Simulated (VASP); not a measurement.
# Geometry relaxation of MgSnO₂ (part 2 of 4)

Continued. System: MgSnO₂ (8 atoms in the cell). Method: Kohn-Sham DFT of a periodic cell, PBE, VASP PAW PBE potentials, recommended, no spin polarisation (VASP 6.6.1); cutoff 520 eV, 4×4×2 k-mesh, Gaussian smearing of 0.05 eV. The structure was built on a prototype by a generator; it need not be a known phase.

Geometry of the input (Å; fractional positions):
```
3.9808  -0.0461  -0.0776
-0.0461  3.9744  0.0065
-0.1813  0.0153  9.2828
Mg 0.0343  0.4829  0.5003
Mg 0.5264  0.0123  0.5191
Sn 0.0042  0.4661  0.1434
Sn 0.4799  0.0036  0.8725
O  0.5428  0.4662  0.5051
O  0.9630  0.9656  0.5052
O  0.5381  0.4996  0.9992
O  0.9802  0.9502  0.9997
```

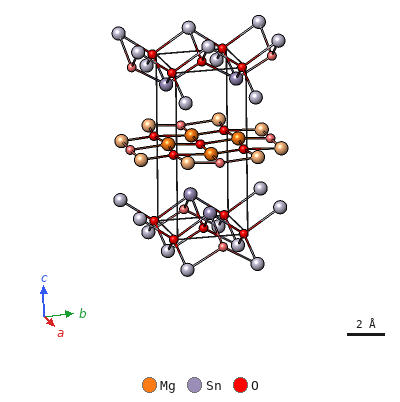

*The input geometry (ball-and-stick view of the cell of the calculation, seen slightly off an axis; neighbours outside the cell are drawn fainter). An atom can appear more than once, as a periodic image.*

### Parts of OUTCAR, continued
```
----------------------------------------------------------------------------------------

                                     Primitive cell

  volume of cell :     146.7895

  direct lattice vectors                    reciprocal lattice vectors
     3.980817040 -0.046096010 -0.077574180     0.251333935  0.002906974  0.004903863
    -0.046096010  3.974370430  0.006545570     0.002906974  0.251646483 -0.000357924
    -0.181296810  0.015297500  9.282798190     0.002098289 -0.000153150  0.107767371

  length of vectors
     3.981839638  3.974643129  9.284581024     0.251398579  0.251663528  0.107787905

  position of ions in fractional coordinates (direct lattice)
     0.034318450  0.482912430  0.500260950
     0.526362600  0.012305080  0.519076590
     0.004193840  0.466113400  0.143424040
     0.479874230  0.003616440  0.872521510
     0.542783450  0.466246700  0.505053550
     0.962990010  0.965585120  0.505202540
     0.538078770  0.499634650  0.999160650
     0.980246240  0.950247570  0.999678420

  ion indices of the primitive-cell ions
   primitive index   ion index
                 1           1
                 2           2
                 3           3
                 4           4
                 5           5
                 6           6
                 7           7
                 8           8

----------------------------------------------------------------------------------------

 KPOINTS: k-points

Automatic generation of k-mesh.
 Grid dimensions read from file:
 generate k-points for:    4    4    2

 Generating k-lattice:

  Cartesian coordinates                     Fractional coordinates (reciprocal lattice)
     0.062833484  0.000726744  0.001225966     0.250000000  0.000000000  0.000000000
     0.000726744  0.062911621 -0.000089481    -0.000000000  0.250000000  0.000000000
     0.001049145 -0.000076575  0.053883685     0.000000000 -0.000000000  0.500000000

  Length of vectors
     0.062849645  0.062915882  0.053893953

  Shift w.r.t. Gamma in fractional coordinates (k-lattice)
     0.000000000  0.000000000  0.000000000

 Subroutine IBZKPT returns following result:
 ===========================================

 Found     20 irreducible k-points:

 Following reciprocal coordinates:
            Coordinates               Weight
  0.000000  0.000000  0.000000      1.000000
  0.250000  0.000000 -0.000000      2.000000
  0.500000  0.000000 -0.000000      1.000000
 -0.000000  0.250000  0.000000      2.000000
  0.250000  0.250000 -0.000000      2.000000
  0.500000  0.250000 -0.000000      2.000000
 -0.250000  0.250000  0.000000      2.000000
 -0.000000  0.500000  0.000000      1.000000
  0.250000  0.500000  0.000000      2.000000
  0.500000  0.500000 -0.000000      1.000000
  0.000000  0.000000  0.500000      1.000000
  0.250000  0.000000  0.500000      2.000000
  0.500000 -0.000000  0.500000      1.000000
 -0.000000  0.250000  0.500000      2.000000
  0.250000  0.250000  0.500000      2.000000
  0.500000  0.250000  0.500000      2.000000
 -0.250000  0.250000  0.500000      2.000000
 -0.000000  0.500000  0.500000      1.000000
  0.250000  0.500000  0.500000      2.000000
  0.500000  0.500000  0.500000      1.000000
   k-points           NKPTS =     20   k-points in BZ     NKDIM =     20   number of bands    NBANDS=     33
   number of dos      NEDOS =    301   number of ions     NIONS =      8
   total plane-waves  NPLWV =  31104
   dimension x,y,z NGX =    24 NGY =   24 NGZ =   54
   dimension x,y,z NGXF=    48 NGYF=   48 NGZF=  108
   ions per type =               2   2   4
   NGX,Y,Z   is equivalent  to a cutoff of  10.02, 10.04,  9.67 a.u.
   NGXF,Y,Z  is equivalent  to a cutoff of  20.04, 20.08, 19.34 a.u.
 SYSTEM =  unknown system
   PREC   = normal    normal or accurate (medium, high low for compatibility)
   ISTART =      0    job   : 0-new  1-cont  2-samecut
   ICHARG =      2    charge: 1-file 2-atom 10-const
   ISPIN  =      1    spin polarized calculation?
   LNONCOLLINEAR =      F non collinear calculations
   LSORBIT =      F    spin-orbit coupling
   LASPH  =      T    aspherical Exc in radial PAW
   ENCUT  =  520.0 eV  38.22 Ry    6.18 a.u.   7.40  7.39 17.26*2*pi/ulx,y,z
   NELM   =     80;   NELMIN=  2; NELMDL= -5     # of ELM steps
   EDIFF  = 0.1E-04   stopping-criterion for ELM
   LREAL  =      T    real-space projection
   EDIFFG = -.3E-01   stopping-criterion for IOM
   NSW    =    110    number of steps for IOM
   IBRION =      2    ionic relax: 0-MD 1-quasi-New 2-CG
   NFREE  =      1    steps in history (QN), initial steepest desc. (CG)
   ISIF   =      3    stress and relaxation
   ISYM   =      0    0-nonsym 1-usesym 2-fastsym
   POTIM  = 0.5000    time-step for ionic-motion
   TEBEG  =    0.0;   TEEND  =   0.0 temperature during run
   PSTRESS=    0.0 pullay stress
   NELECT =      56.0000    total number of electrons
   NUPDOWN=      -1.0000    fix difference up-down
   EMIN   =  10.00;   EMAX   =-10.00  energy-range for DOS
   EFERMI =   0.00;   METHOD = LEGACY
   ISMEAR =     0;   SIGMA  =   0.05  broadening in eV -4-tet -1-fermi 0-gaus
   EFERMI_NEDOS =   21; number of points for ismear=-14 and -15
   IALGO  =     68    algorithm
   IMIX   =      4    mixing-type and parameters
     AMIX     =   0.40;   BMIX     =  1.00
     AMIX_MAG =   1.60;   BMIX_MAG =  1.00
  volume/ion in A,a.u.               =      18.35       123.82
  Fermi-wavevector in a.u.,A,eV,Ry     =   1.187333  2.243734 19.180943  1.409760
  Thomas-Fermi vector in A             =   2.323487
   LORBIT       =      0    0 simple, 1 ext, 2 COOP (PROOUT), +10 PAW based schemes
   GGA     = PE    functional components
   LHFCALC =     F    Hartree Fock is set to
   AEXX    =    0.0000 exact exchange contribution
   IVDW    =     0    specifies the selected vdW correction
   LEPSILON=     F    determine dielectric tensor
   LRPA    =     F    only Hartree local field effects (RPA)
 conjugate gradient relaxation of ions
 non-spin polarized calculation
 RMM-DIIS sequential band-by-band and
 Gauss-broadening in eV      SIGMA  =   0.05
  energy-cutoff  :      520.00
  volume of cell :      146.79
 maximum number of plane-waves:      3991
   NGX = 15   NGY = 15   NGZ = 35

--------------------------------------- Ionic step        1  -------------------------------------------

 number of electron      56.0000021 magnetization

 Free energy of the ion-electron system (eV)
  ---------------------------------------------------
  ext. energy  EPLUGINS =         0.00000000
  ---------------------------------------------------
  free energy    TOTEN  =       -43.45785619 eV

  energy without entropy =      -43.45785619  energy(sigma->0) =      -43.45785619

------------------------ aborting loop because EDIFF is reached ----------------------------------------

  FORCE on cell =-STRESS in cart. coord.  units (eV):
  Direction    XX          YY          ZZ          XY          YZ          ZX
  --------------------------------------------------------------------------------------
  -------------------------------------------------------------------------------------
  Total        1.4512518      0.8496004     -4.0574309      1.8545762      0.1245182     -0.5638789
  in kB       15.8401182      9.2732155    -44.2860324     20.2423213      1.3590906     -6.1546234
  external PRESSURE =      -6.3908996 kB  Pullay stress =       0.0000000 kB

 VOLUME and BASIS-vectors are now :
 -----------------------------------------------------------------------------
  energy-cutoff  :      520.00
  volume of cell :      146.79
      direct lattice vectors                 reciprocal lattice vectors
     3.980817040 -0.046096010 -0.077574180     0.251333935  0.002906974  0.004903863
    -0.046096010  3.974370430  0.006545570     0.002906974  0.251646483 -0.000357924
    -0.181296810  0.015297500  9.282798190     0.002098289 -0.000153150  0.107767371

 POSITION                                       TOTAL-FORCE (eV/Angst)
 -----------------------------------------------------------------------------------
      0.02366      1.92534      4.64432        -0.156071     -0.251091     -0.096357
      2.00068      0.03258      4.77773        -2.870667     -2.612564      0.295615
     -0.03079      1.85451      1.33410        -0.148975      0.247281     -2.251337
      1.75194      0.00560      8.06224         0.152594     -0.251665      1.315074
      2.04766      1.83574      4.64926        -1.928863      2.218817     -0.006085
      3.69739      3.80093      4.62131         4.943069      0.638547     -0.215998
      1.93782      1.97621      9.23654        -0.981188     -0.963005      0.444122
      3.67714      3.74674      9.20999         0.990102      0.973680      0.514967
 -----------------------------------------------------------------------------------
    total drift:                               -0.000262      0.007897     -0.019059

  FREE ENERGIE OF THE ION-ELECTRON SYSTEM (eV)
  ---------------------------------------------------
  free  energy   TOTEN  =       -43.4578561870 eV

  energy  without entropy=      -43.4578561870  energy(sigma->0) =      -43.45785619

--------------------------------------- Ionic step        2  -------------------------------------------

 number of electron      56.0000016 magnetization

------------------------ aborting loop because EDIFF is reached ----------------------------------------

  FORCE on cell =-STRESS in cart. coord.  units (eV):
  Direction    XX          YY          ZZ          XY          YZ          ZX
  --------------------------------------------------------------------------------------
  -------------------------------------------------------------------------------------
  Total       -1.0239096     -1.8051362     -0.2585894      0.1913132      0.5002147      0.7016537
  in kB      -11.3003253    -19.9222925     -2.8539085      2.1114183      5.5205937      7.7437651
  external PRESSURE =     -11.3588421 kB  Pullay stress =       0.0000000 kB

 VOLUME and BASIS-vectors are now :
 -----------------------------------------------------------------------------
  energy-cutoff  :      520.00
  volume of cell :      145.17
      direct lattice vectors                 reciprocal lattice vectors
     4.015403535 -0.001870128 -0.089247013     0.249172056  0.000115289  0.005895295
    -0.002073473  3.994222000  0.009526485     0.000104174  0.250363035 -0.000559247
    -0.214277212  0.020318627  9.056297856     0.002455404 -0.000262225  0.110479081

 POSITION                                       TOTAL-FORCE (eV/Angst)
 -----------------------------------------------------------------------------------
      0.02189      1.92670      4.52753        -1.148891     -0.145762     -0.207769
      1.85907      3.92471      4.67787         2.041059      0.410348     -0.132554
     -0.02161      1.87650      1.19704         0.100152      0.173312     -0.420621
      1.74699      0.01920      7.92088         0.105814     -0.307111      0.181958
      1.97764      1.97809      4.53003         0.387581     -0.873586      0.153036
     -0.01793      3.90072      4.57681        -1.299193      0.592169      0.127528
      2.11141      1.94742     -0.02984        -0.610775     -0.326371      0.154960
      3.98281      3.84143     -0.05724         0.424253      0.477001      0.143463
 -----------------------------------------------------------------------------------
    total drift:                               -0.044085      0.027211      0.024607

  FREE ENERGIE OF THE ION-ELECTRON SYSTEM (eV)
  ---------------------------------------------------
  free  energy   TOTEN  =       -44.5499873066 eV

  energy  without entropy=      -44.5499873066  energy(sigma->0) =      -44.54998731

--------------------------------------- Ionic step        3  -------------------------------------------

 number of electron      56.0000052 magnetization

------------------------ aborting loop because EDIFF is reached ----------------------------------------

  FORCE on cell =-STRESS in cart. coord.  units (eV):
  Direction    XX          YY          ZZ          XY          YZ          ZX
  --------------------------------------------------------------------------------------
  -------------------------------------------------------------------------------------
  Total       -2.1152523     -2.1003227     -1.0528645      0.6762483      0.4299607      0.4918729
  in kB      -23.2912963    -23.1269046    -11.5932171      7.4462514      4.7343493      5.4160717
  external PRESSURE =     -19.3371393 kB  Pullay stress =       0.0000000 kB

 VOLUME and BASIS-vectors are now :
 -----------------------------------------------------------------------------
  energy-cutoff  :      520.00
  volume of cell :      145.51
      direct lattice vectors                 reciprocal lattice vectors
     4.008480691 -0.010722395 -0.086910575     0.249596315  0.000668134  0.005693727
    -0.010885039  3.990248503  0.008929824     0.000659170  0.250613913 -0.000516760
    -0.207675844  0.019313597  9.101634236     0.002382723 -0.000239503  0.109925254

 POSITION                                       TOTAL-FORCE (eV/Angst)
 -----------------------------------------------------------------------------------
      0.02224      1.92642      4.55091        -0.976195     -0.182760     -0.182270
      1.87809      3.94109      4.69917         1.186919     -0.135975     -0.136264
     -0.02343      1.87209      1.22458         0.042695      0.173041     -0.821842
      1.74797      0.01648      7.94911         0.124703     -0.291325      0.431203
      1.99167      1.94958      4.55391        -0.061822     -0.345298      0.146572
     -0.07098      3.89008      4.60123        -0.164652      0.650967      0.124060
      2.11291      1.95009     -0.03314        -0.668438     -0.431569      0.212832
      3.95795      3.81944     -0.06038         0.516789      0.562918      0.225709
 -----------------------------------------------------------------------------------
    total drift:                               -0.014755     -0.000977      0.014423

  FREE ENERGIE OF THE ION-ELECTRON SYSTEM (eV)
  ---------------------------------------------------
  free  energy   TOTEN  =       -44.6037297050 eV

  energy  without entropy=      -44.6037297050  energy(sigma->0) =      -44.60372971

[... ionic steps 4 to 18 ...]

--------------------------------------- Ionic step       19  -------------------------------------------

 number of electron      55.9999926 magnetization

------------------------ aborting loop because EDIFF is reached ----------------------------------------

  FORCE on cell =-STRESS in cart. coord.  units (eV):
  Direction    XX          YY          ZZ          XY          YZ          ZX
  --------------------------------------------------------------------------------------
  -------------------------------------------------------------------------------------
  Total       -0.1082322     -0.0718183     -0.0591080     -0.0037239     -0.0417471      0.0438669
  in kB       -1.1930473     -0.7916554     -0.6515490     -0.0410490     -0.4601794      0.4835461
  external PRESSURE =      -0.8787506 kB  Pullay stress =       0.0000000 kB

 VOLUME and BASIS-vectors are now :
 -----------------------------------------------------------------------------
  energy-cutoff  :      520.00
  volume of cell :      145.35
      direct lattice vectors                 reciprocal lattice vectors
     3.962488964 -0.000157366 -0.029099372     0.252380928 -0.000035563  0.001946653
     0.000365780  3.960889224  0.024937362    -0.000000532  0.252477613 -0.001437832
    -0.071429178  0.052743993  9.261662163     0.000792961 -0.000679917  0.107981967

 POSITION                                       TOTAL-FORCE (eV/Angst)
 -----------------------------------------------------------------------------------
      0.02551      1.93425      4.55844         0.007988      0.002998     -0.009125
      2.00858      3.91311      4.84868        -0.003927      0.001675      0.005403
      0.02338      1.89135      1.18859        -0.031363      0.018594     -0.021005
      1.90911      3.94333      8.17442        -0.004583      0.003633      0.035909
      2.00939      1.93387      4.69653        -0.026584     -0.001960     -0.003925
      0.02603      3.91408      4.71385         0.000043     -0.007588     -0.017334
      1.98074      1.90327      0.03758         0.019660     -0.011664      0.001330
      3.96221      3.88481      0.03442         0.038766     -0.005688      0.008747
 -----------------------------------------------------------------------------------
    total drift:                                0.019750      0.013622     -0.000709
```

(Continued in part 3 of 4.)

Time and hardware: the PBE cell relaxation behind this (8 atoms in its input) took 6.5 min of wall time on one MPI rank of Intel Xeon Platinum 8488C (Sapphire Rapids). Command: `mpirun -np 1 vasp_std > vasp.out`. The host was shared with other jobs, which can slow a run.

Follow-up:

There is a warning in the output of the VASP run above:

```
You have a (more or less) 'small supercell' and for smaller cells
it is recommended to use the reciprocal-space projection scheme!
The real-space optimization is not efficient for small cells and it
is also less accurate ...
Therefore, set LREAL=.FALSE. in the INCAR file.
```

LREAL = Auto evaluates the projectors on a real-space grid. That approximation is meant to save time in large cells, and LREAL = .FALSE. avoids its error.

So the calculation was run again with this line in the INCAR, all else as before:

```
LREAL = .FALSE.
```

The warning no longer appears.

|  | first run | second run |
| --- | --- | --- |
| relaxed volume per atom (Å³) | 18.15 | 18.16 |

Here the values hardly move, which could only be known by checking.

Both runs used VASP 6.6.1, the later one in a build with local bug fixes. The second took 8.5 min on one core of an Intel Xeon 6975P-C, on a shared host.
